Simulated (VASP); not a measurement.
**Geometry relaxation of GaSi₂P (part 5 of 6)**

GaSi₂P (interface cell, 16 atoms in the cell); Kohn-Sham DFT of a periodic cell, LDA, VASP PAW LDA potentials, recommended, no spin polarisation (VASP 6.6.1); cutoff 220 eV, 3×2×1 k-mesh, Gaussian smearing of 0.05 eV. 

Geometry of the input (Å; fractional positions):
```
3.8521  0.0000  0.0000
0.0000  5.4477  0.0000
0.0000  0.0000  15.4083
Ga 0.0000  0.0000  0.0000
Ga 0.5000  0.5000  0.1252
Ga 0.0000  0.0000  0.2504
Ga 0.5000  0.5000  0.3756
P  0.0000  0.2500  0.1252
P  0.5000  0.7500  0.0000
P  0.0000  0.2500  0.3756
P  0.5000  0.7500  0.2504
Si 0.0000  0.0000  0.5008
Si 0.5000  0.5000  0.6256
Si 0.0000  0.2500  0.6256
Si 0.5000  0.7500  0.5008
Si 0.0000  0.0000  0.7504
Si 0.5000  0.5000  0.8752
Si 0.0000  0.2500  0.8752
Si 0.5000  0.7500  0.7504
```

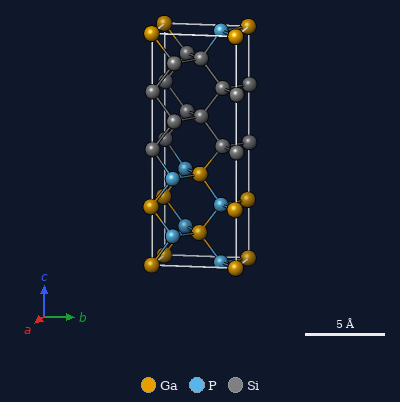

Figure 1. The geometry at step 10, counting from 0 (ball-and-stick view of the cell of the calculation, seen slightly off an axis).

## Parts of OUTCAR, continued
```
 k-point     4 :       0.3333    0.5000    0.0000
  band No.  band energies     occupation
      1      -9.6967      2.00000
      2      -9.6967      2.00000
      3      -9.6361      2.00000
      4      -9.6358      2.00000
      5      -9.5955      2.00000
      6      -9.5953      2.00000
      7      -9.5389      2.00000
      8      -9.5386      2.00000
      9      -9.5252      2.00000
     10      -9.5249      2.00000
     11      -9.4878      2.00000
     12      -9.4870      2.00000
     13      -9.4545      2.00000
     14      -9.4538      2.00000
     15      -9.4176      2.00000
     16      -9.4168      2.00000
     17      -9.3768      2.00000
     18      -9.3760      2.00000
     19      -9.3657      2.00000
     20      -9.3649      2.00000
     21      -5.7116      2.00000
     22      -5.7101      2.00000
     23      -5.0707      2.00000
     24      -5.0703      2.00000
     25      -4.2009      2.00000
     26      -4.2005      2.00000
     27      -3.2788      2.00000
     28      -3.2783      2.00000
     29      -1.3182      2.00000
     30      -1.3180      2.00000
     31      -0.8156      2.00000
     32      -0.8155      2.00000
     33      -0.5362      2.00000
     34      -0.5360      2.00000
     35      -0.4812      2.00000
     36      -0.4811      2.00000
     37       1.4299      2.00000
     38       1.4306      2.00000
     39       1.7230      2.00000
     40       1.7234      2.00000
     41       1.8142      2.00000
     42       1.8144      2.00000
     43       2.7560      2.00000
     44       2.7562      2.00000
     45       3.6416      2.00000
     46       3.6422      2.00000
     47       3.8912      2.00000
     48       3.8915      2.00000
     49       4.0525      2.00000
     50       4.0532      2.00000
     51       4.6375      2.00000
     52       4.6377      2.00000
     53       7.8399      0.00000
     54       7.8405      0.00000
     55       8.1017      0.00000
     56       8.1019      0.00000
     57       8.1595      0.00000
     58       8.1598      0.00000
     59       8.9714      0.00000
     60       8.9716      0.00000
     61       9.1792      0.00000
     62       9.1794      0.00000
     63       9.3011      0.00000
     64       9.3012      0.00000

------------------------ aborting loop because EDIFF is reached ----------------------------------------

  FORCE on cell =-STRESS in cart. coord.  units (eV):
  Direction    XX          YY          ZZ          XY          YZ          ZX
  --------------------------------------------------------------------------------------
  -------------------------------------------------------------------------------------
  Total      -12.7594532    -16.6766246      0.1319965      0.0000000     -0.0010758      0.0000000
  in kB      -65.6788326    -85.8423335      0.6794472      0.0000000     -0.0055375      0.0000000
  external PRESSURE =     -50.2805730 kB  Pullay stress =       0.0000000 kB

 VOLUME and BASIS-vectors are now :
 -----------------------------------------------------------------------------
  energy-cutoff  :      220.00
  volume of cell :      311.26
      direct lattice vectors                 reciprocal lattice vectors
     3.852079930  0.000000000  0.000000000     0.259600013  0.000000000  0.000000000
     0.000000000  5.447663680  0.000000000     0.000000000  0.183564930  0.000000000
     0.000000000  0.000000000 14.832407298     0.000000000  0.000000000  0.067419939

 POSITION                                       TOTAL-FORCE (eV/Angst)
 -----------------------------------------------------------------------------------
      0.00000      5.39490     14.80654         0.000000     -0.001904     -0.003503
      1.92604      2.59821      1.84969         0.000000     -0.006403      0.007336
      0.00000      5.32191      3.72491         0.000000     -0.005783     -0.009773
      1.92604      2.67084      5.60027         0.000000     -0.001193      0.002986
      0.00000      1.27070      1.87977         0.000000      0.001274     -0.000099
      1.92604      4.03181      0.02067         0.000000     -0.006317     -0.001817
      0.00000      1.30810      5.55351         0.000000     -0.006469      0.000916
      1.92604      3.99459      3.69494         0.000000      0.000440     -0.001975
      0.00000      0.04805      7.41118         0.000000     -0.006810      0.009211
      1.92604      2.80616      9.30607         0.000000      0.003781     -0.003364
      0.00000      1.47412      9.24174         0.000000      0.010222     -0.002089
      1.92604      4.16681      7.42751         0.000000      0.005917      0.000168
      0.00000      0.08239     11.09972         0.000000      0.003224      0.005807
      1.92604      2.77200     12.99491         0.000000     -0.007412     -0.007167
      0.00000      1.44282     12.97866         0.000000      0.006550      0.000275
      1.92604      4.19788     11.16410         0.000000      0.010882      0.003088
 -----------------------------------------------------------------------------------
    total drift:                               -0.000000     -0.003786      0.000491

  FREE ENERGIE OF THE ION-ELECTRON SYSTEM (eV)
  ---------------------------------------------------
  free  energy   TOTEN  =       -87.6820293118 eV

  energy  without entropy=      -87.6820293057  energy(sigma->0) =      -87.68202931

 reached required accuracy - stopping structural energy minimisation
```

## CONTCAR
```
GaSi2P
   1.00000000000000
     3.8520799297999999    0.0000000000000000    0.0000000000000000
     0.0000000000000000    5.4476636799999998    0.0000000000000000
     0.0000000000000000    0.0000000000000000   14.8324072983150845
  Ga              P               Si
     4     4     8
Direct
     0.0000000000000000    0.9903144683586903    0.9982561692143083
     0.5000000000000000    0.4769394443357360    0.1247060080226634
     0.0000000000000000    0.9769165371896298    0.2511334155769213
     0.5000000000000000    0.4902720737976901    0.3775695933656375
     0.0000000000000000    0.2332563341601473    0.1267336439546642
     0.5000000000000000    0.7400996173880691    0.0013936841337669
     0.0000000000000000    0.2401207740762751    0.3744170124824528
     0.5000000000000000    0.7332669887671213    0.2491123608010662
     0.0000000000000000    0.0088205358566469    0.4996611855366754
     0.5000000000000000    0.5151131035326811    0.6274147861959815
     0.0000000000000000    0.2705971997864065    0.6230773294964345
     0.5000000000000000    0.7648803409837969    0.5007619430382583
     0.0000000000000000    0.0151246929260674    0.7483422143177615
     0.5000000000000000    0.5088422279078048    0.8761161774401139
     0.0000000000000000    0.2648517870563789    0.8750204966938808
     0.5000000000000000    0.7705838738768588    0.7526829461294126

  0.00000000E+00  0.00000000E+00  0.00000000E+00
  0.00000000E+00  0.00000000E+00  0.00000000E+00
  0.00000000E+00  0.00000000E+00  0.00000000E+00
  0.00000000E+00  0.00000000E+00  0.00000000E+00
  0.00000000E+00  0.00000000E+00  0.00000000E+00
  0.00000000E+00  0.00000000E+00  0.00000000E+00
  0.00000000E+00  0.00000000E+00  0.00000000E+00
  0.00000000E+00  0.00000000E+00  0.00000000E+00
  0.00000000E+00  0.00000000E+00  0.00000000E+00
  0.00000000E+00  0.00000000E+00  0.00000000E+00
  0.00000000E+00  0.00000000E+00  0.00000000E+00
  0.00000000E+00  0.00000000E+00  0.00000000E+00
  0.00000000E+00  0.00000000E+00  0.00000000E+00
  0.00000000E+00  0.00000000E+00  0.00000000E+00
  0.00000000E+00  0.00000000E+00  0.00000000E+00
  0.00000000E+00  0.00000000E+00  0.00000000E+00
```

## Trajectory as extended XYZ (Å, eV, eV/Å), 14 of the 27 frames kept, from step=0 to step=26
```
16
Lattice="3.8521 0.0000 0.0000 0.0000 5.4477 0.0000 0.0000 0.0000 15.4083" Properties=species:S:1:pos:R:3:forces:R:3 step=0 energy=-87.20333
Ga    0.0000    0.0000    0.0000    0.0000   0.0082   0.0474
Ga    1.9260    2.7238    1.9291    0.0000  -0.0181  -0.0180
Ga    0.0000    0.0000    3.8582    0.0000  -0.0184   0.0211
Ga    1.9260    2.7238    5.7874    0.0000   0.0257  -0.0147
P     0.0000    1.3619    1.9291    0.0000  -0.1544   0.1637
P     1.9260    4.0857    0.0000    0.0000  -0.5282  -0.2303
P     0.0000    1.3619    5.7874    0.0000  -0.5390   0.2581
P     1.9260    4.0857    3.8582    0.0000  -0.1530  -0.1618
Si    0.0000    0.0000    7.7165    0.0000   0.2596  -0.2850
Si    1.9260    2.7238    9.6395    0.0000   0.0200   0.1022
Si    0.0000    1.3619    9.6395    0.0000   0.1219  -0.1356
Si    1.9260    4.0857    7.7165    0.0000   0.2839   0.0428
Si    0.0000    0.0000   11.5624    0.0000   0.0198  -0.1034
Si    1.9260    2.7238   13.4854    0.0000   0.2496   0.2608
Si    0.0000    1.3619   13.4854    0.0000   0.3029  -0.0793
Si    1.9260    4.0857   11.5624    0.0000   0.1194   0.1320
16
Lattice="3.8521 0.0000 0.0000 0.0000 5.4477 0.0000 0.0000 0.0000 14.8844" Properties=species:S:1:pos:R:3:forces:R:3 step=2 energy=-87.56332
Ga    0.0000    0.0002    0.0012    0.0000  -0.3665   0.0641
Ga    1.9260    2.7233    1.8631    0.0000  -0.3621  -0.0283
Ga    0.0000    5.4471    3.7276    0.0000  -0.3606   0.0336
Ga    1.9260    2.7246    5.5902    0.0000  -0.3578  -0.0456
P     0.0000    1.3576    1.8678    0.0000   0.1802   0.1485
P     1.9260    4.0710   14.8784    0.0000  -0.0475  -0.1482
P     0.0000    1.3468    5.5972    0.0000  -0.0562   0.1727
P     1.9260    4.0815    3.7229    0.0000   0.1793  -0.1419
Si    0.0000    0.0073    7.4467    0.0000  -0.1361  -0.2319
Si    1.9260    2.7244    9.3143    0.0000  -0.2995   0.0766
Si    0.0000    1.3653    9.3082    0.0000   0.4430  -0.1269
Si    1.9260    4.0937    7.4552    0.0000   0.5879   0.0726
Si    0.0000    0.0006   11.1666    0.0000  -0.3010  -0.0833
Si    1.9260    2.7308   13.0335    0.0000  -0.1435   0.2092
Si    0.0000    1.3704   13.0248    0.0000   0.5961  -0.0930
Si    1.9260    4.0891   11.1727    0.0000   0.4442   0.1217
16
Lattice="3.8521 0.0000 0.0000 0.0000 5.4477 0.0000 0.0000 0.0000 14.8319" Properties=species:S:1:pos:R:3:forces:R:3 step=4 energy=-87.61759
Ga    0.0000    5.4298    0.0046    0.0000  -0.0536  -0.0931
Ga    1.9260    2.7053    1.8550    0.0000  -0.1504  -0.0451
Ga    0.0000    5.4292    3.7162    0.0000  -0.1477   0.0537
Ga    1.9260    2.7069    5.5682    0.0000  -0.0613   0.0923
P     0.0000    1.3659    1.8691    0.0000  -0.0625   0.0908
P     1.9260    4.0666   14.8178    0.0000  -0.0732   0.0787
P     0.0000    1.3420    5.5870    0.0000  -0.0683  -0.0769
P     1.9260    4.0898    3.7021    0.0000  -0.0647  -0.0826
Si    0.0000    0.0015    7.4080    0.0000   0.1300   0.0755
Si    1.9260    2.7096    9.2856    0.0000   0.2048   0.0558
Si    0.0000    1.3877    9.2686    0.0000  -0.0340  -0.1065
Si    1.9260    4.1239    7.4327    0.0000   0.0408  -0.0043
Si    0.0000    5.4334   11.1227    0.0000   0.2032  -0.0643
Si    1.9260    2.7247   12.9989    0.0000   0.1367  -0.0783
Si    0.0000    1.4011   12.9739    0.0000   0.0307   0.0059
Si    1.9260    4.1115   11.1398    0.0000  -0.0305   0.0982
16
Lattice="3.8521 0.0000 0.0000 0.0000 5.4477 0.0000 0.0000 0.0000 14.8041" Properties=species:S:1:pos:R:3:forces:R:3 step=6 energy=-87.63298
Ga    0.0000    5.4195   14.8005    0.0000   0.0509   0.0136
Ga    1.9260    2.6857    1.8467    0.0000  -0.0769   0.0187
Ga    0.0000    5.4098    3.7149    0.0000  -0.0793  -0.0133
Ga    1.9260    2.6961    5.5661    0.0000   0.0514  -0.0092
P     0.0000    1.3621    1.8767    0.0000  -0.2035  -0.0410
P     1.9260    4.0582   14.7954    0.0000  -0.0163   0.0428
P     0.0000    1.3340    5.5717    0.0000  -0.0148  -0.0433
P     1.9260    4.0857    3.6850    0.0000  -0.2015   0.0456
Si    0.0000    0.0126    7.3979    0.0000  -0.0090  -0.0604
Si    1.9260    2.7255    9.2748    0.0000   0.0707  -0.0121
Si    0.0000    1.3906    9.2389    0.0000   0.1945   0.0366
Si    1.9260    4.1362    7.4193    0.0000  -0.0120   0.0028
Si    0.0000    0.0015   11.0943    0.0000   0.0728   0.0075
Si    1.9260    2.7363   12.9700    0.0000  -0.0110   0.0622
Si    0.0000    1.4126   12.9488    0.0000  -0.0084  -0.0065
Si    1.9260    4.1148   11.1302    0.0000   0.1923  -0.0441
16
Lattice="3.8521 0.0000 0.0000 0.0000 5.4477 0.0000 0.0000 0.0000 14.8792" Properties=species:S:1:pos:R:3:forces:R:3 step=8 energy=-87.65433
Ga    0.0000    5.4153   14.8691    0.0000   0.0595   0.0208
Ga    1.9260    2.6573    1.8535    0.0000  -0.0200   0.0328
Ga    0.0000    5.3815    3.7379    0.0000  -0.0246  -0.0333
Ga    1.9260    2.6913    5.6016    0.0000   0.0640  -0.0183
P     0.0000    1.3347    1.8924    0.0000  -0.1942  -0.0845
P     1.9260    4.0481    0.0016    0.0000  -0.0152   0.0136
P     0.0000    1.3243    5.5901    0.0000  -0.0174  -0.0130
P     1.9260    4.0583    3.6989    0.0000  -0.1911   0.0860
Si    0.0000    0.0225    7.4323    0.0000   0.0575  -0.0146
Si    1.9260    2.7495    9.3271    0.0000   0.1114  -0.0011
Si    0.0000    1.4161    9.2779    0.0000   0.0748   0.0396
Si    1.9260    4.1470    7.4579    0.0000  -0.0748  -0.0190
Si    0.0000    0.0255   11.1440    0.0000   0.1154  -0.0012
Si    1.9260    2.7465   13.0387    0.0000   0.0555   0.0114
Si    0.0000    1.4230   13.0130    0.0000  -0.0686   0.0167
Si    1.9260    4.1404   11.1929    0.0000   0.0679  -0.0359
16
Lattice="3.8521 0.0000 0.0000 0.0000 5.4477 0.0000 0.0000 0.0000 14.9094" Properties=species:S:1:pos:R:3:forces:R:3 step=10 energy=-87.65634
Ga    0.0000    5.4136   14.8966    0.0000   0.0629   0.0250
Ga    1.9260    2.6459    1.8563    0.0000  -0.0007   0.0389
Ga    0.0000    5.3701    3.7472    0.0000  -0.0057  -0.0418
Ga    1.9260    2.6894    5.6159    0.0000   0.0690  -0.0232
P     0.0000    1.3237    1.8988    0.0000  -0.1919  -0.1037
P     1.9260    4.0440    0.0059    0.0000  -0.0149  -0.0009
P     0.0000    1.3204    5.5974    0.0000  -0.0185   0.0018
P     1.9260    4.0473    3.7045    0.0000  -0.1883   0.1039
Si    0.0000    0.0265    7.4461    0.0000   0.0844   0.0008
Si    1.9260    2.7591    9.3481    0.0000   0.1279   0.0021
Si    0.0000    1.4263    9.2935    0.0000   0.0297   0.0423
Si    1.9260    4.1514    7.4735    0.0000  -0.0987  -0.0254
Si    0.0000    0.0351   11.1640    0.0000   0.1328  -0.0035
Si    1.9260    2.7506   13.0663    0.0000   0.0823  -0.0057
Si    0.0000    1.4271   13.0388    0.0000  -0.0915   0.0237
Si    1.9260    4.1506   11.2181    0.0000   0.0210  -0.0342
16
Lattice="3.8521 0.0000 0.0000 0.0000 5.4477 0.0000 0.0000 0.0000 14.8889" Properties=species:S:1:pos:R:3:forces:R:3 step=12 energy=-87.67007
Ga    0.0000    5.4126   14.8728    0.0000  -0.0167   0.0191
Ga    1.9260    2.6284    1.8531    0.0000  -0.0314   0.0350
Ga    0.0000    5.3525    3.7435    0.0000  -0.0354  -0.0416
Ga    1.9260    2.6882    5.6120    0.0000  -0.0106  -0.0198
P     0.0000    1.3021    1.8974    0.0000  -0.0897  -0.0993
P     1.9260    4.0374    0.0122    0.0000   0.0453  -0.0015
P     0.0000    1.3141    5.5837    0.0000   0.0413   0.0008
P     1.9260    4.0258    3.6990    0.0000  -0.0867   0.0974
Si    0.0000    0.0347    7.4339    0.0000   0.0307   0.0352
Si    1.9260    2.7770    9.3384    0.0000   0.0569   0.0084
Si    0.0000    1.4427    9.2769    0.0000   0.0346   0.0307
Si    1.9260    4.1556    7.4631    0.0000  -0.0305  -0.0360
Si    0.0000    0.0531   11.1445    0.0000   0.0603  -0.0065
Si    1.9260    2.7590   13.0499    0.0000   0.0292  -0.0384
Si    0.0000    1.4313   13.0205    0.0000  -0.0248   0.0364
Si    1.9260    4.1669   11.2056    0.0000   0.0276  -0.0200
16
Lattice="3.8521 0.0000 0.0000 0.0000 5.4477 0.0000 0.0000 0.0000 14.8640" Properties=species:S:1:pos:R:3:forces:R:3 step=14 energy=-87.67614
Ga    0.0000    5.4114   14.8438    0.0000  -0.1151   0.0029
Ga    1.9260    2.6071    1.8492    0.0000  -0.0768   0.0286
Ga    0.0000    5.3311    3.7391    0.0000  -0.0801  -0.0377
Ga    1.9260    2.6867    5.6073    0.0000  -0.1093  -0.0067
P     0.0000    1.2758    1.8957    0.0000   0.0363  -0.0912
P     1.9260    4.0293    0.0198    0.0000   0.1194  -0.0005
P     0.0000    1.3063    5.5671    0.0000   0.1151  -0.0027
P     1.9260    3.9997    3.6924    0.0000   0.0385   0.0863
Si    0.0000    0.0447    7.4191    0.0000  -0.0336   0.0791
Si    1.9260    2.7987    9.3267    0.0000  -0.0290   0.0175
Si    0.0000    1.4627    9.2568    0.0000   0.0438   0.0161
Si    1.9260    4.1607    7.4506    0.0000   0.0550  -0.0513
Si    0.0000    0.0751   11.1208    0.0000  -0.0273  -0.0115
Si    1.9260    2.7691   13.0299    0.0000  -0.0343  -0.0802
Si    0.0000    1.4363   12.9983    0.0000   0.0587   0.0539
Si    1.9260    4.1867   11.1904    0.0000   0.0388  -0.0027
16
Lattice="3.8521 0.0000 0.0000 0.0000 5.4477 0.0000 0.0000 0.0000 14.8294" Properties=species:S:1:pos:R:3:forces:R:3 step=16 energy=-87.68061
Ga    0.0000    5.4038   14.8085    0.0000  -0.0513  -0.0334
Ga    1.9260    2.5977    1.8466    0.0000   0.0115   0.0107
Ga    0.0000    5.3214    3.7284    0.0000   0.0119  -0.0167
Ga    1.9260    2.6794    5.5948    0.0000  -0.0504   0.0299
P     0.0000    1.2725    1.8859    0.0000   0.0072  -0.0203
P     1.9260    4.0352    0.0214    0.0000  -0.0096  -0.0101
P     0.0000    1.3119    5.5524    0.0000  -0.0113   0.0047
P     1.9260    3.9965    3.6892    0.0000   0.0066   0.0133
Si    0.0000    0.0447    7.4063    0.0000   0.0221   0.0102
Si    1.9260    2.8015    9.3069    0.0000   0.0047  -0.0161
Si    0.0000    1.4698    9.2353    0.0000   0.0185   0.0202
Si    1.9260    4.1653    7.4300    0.0000  -0.0015  -0.0216
Si    0.0000    0.0781   11.0931    0.0000   0.0016   0.0247
Si    1.9260    2.7691   12.9950    0.0000   0.0193  -0.0042
Si    0.0000    1.4411   12.9713    0.0000  -0.0006   0.0250
Si    1.9260    4.1934   11.1649    0.0000   0.0212  -0.0163
16
Lattice="3.8521 0.0000 0.0000 0.0000 5.4477 0.0000 0.0000 0.0000 14.8328" Properties=species:S:1:pos:R:3:forces:R:3 step=18 energy=-87.68103
Ga    0.0000    5.4018   14.8110    0.0000  -0.0319  -0.0244
Ga    1.9260    2.5972    1.8474    0.0000   0.0175   0.0084
Ga    0.0000    5.3209    3.7287    0.0000   0.0178  -0.0141
Ga    1.9260    2.6775    5.5970    0.0000  -0.0312   0.0213
P     0.0000    1.2723    1.8853    0.0000  -0.0021  -0.0194
P     1.9260    4.0354    0.0213    0.0000  -0.0233  -0.0077
P     0.0000    1.3120    5.5536    0.0000  -0.0251   0.0041
P     1.9260    3.9963    3.6908    0.0000  -0.0028   0.0129
Si    0.0000    0.0453    7.4086    0.0000   0.0223   0.0064
Si    1.9260    2.8020    9.3088    0.0000   0.0169  -0.0156
Si    0.0000    1.4709    9.2379    0.0000   0.0071   0.0205
Si    1.9260    4.1656    7.4308    0.0000  -0.0049  -0.0143
Si    0.0000    0.0784   11.0962    0.0000   0.0149   0.0227
Si    1.9260    2.7696   12.9975    0.0000   0.0201  -0.0026
Si    0.0000    1.4415   12.9753    0.0000  -0.0043   0.0175
Si    1.9260    4.1945   11.1671    0.0000   0.0088  -0.0155
```

(Continued in part 6 of 6.)

The LDA cell relaxation behind this (16 atoms in its input) took 61 s on 8 MPI ranks of Intel Xeon Platinum 8559C (Emerald Rapids). Command: `mpirun -np 8 vasp_std > vasp.out`. The host was shared with other jobs, which can slow a run.

A second look at the settings:

There is a fault in the input of the VASP run above. ENCUT = 220 eV lies below the default cutoff (ENMAX) of the Ga_d potential. An incomplete basis shows most in the stress, where it acts as a false pressure (Pulay stress), and so also in a relaxed cell. The usual choice for stresses is about 1.3 times the largest ENMAX.

So the calculation was run again with this line in the INCAR, all else as before:

```
ENCUT = 380
```

|  | first run | second run |
| --- | --- | --- |
| relaxed volume per atom (Å³) | 19.45 | 19.99 |
| relaxed length of the third cell vector (Å) | 14.832 | 15.244 |
| gap on the k mesh (eV) | 0.38 | 0.71 |

With the change the gap rises by 0.33 eV and the relaxed volume per atom grows by 0.54 Å³ (2.8 %). As far as this setting goes, the second run's values are the better ones. The other settings and the input cell are as before, and weren't tested. Both runs hold part of the cell fixed (LATTICE_CONSTRAINTS).

Both runs used VASP 6.6.1, the later one in a build with local bug fixes that don't change this comparison. The second took 20 min on one core of an Intel Xeon Platinum 8375C, on a shared host.
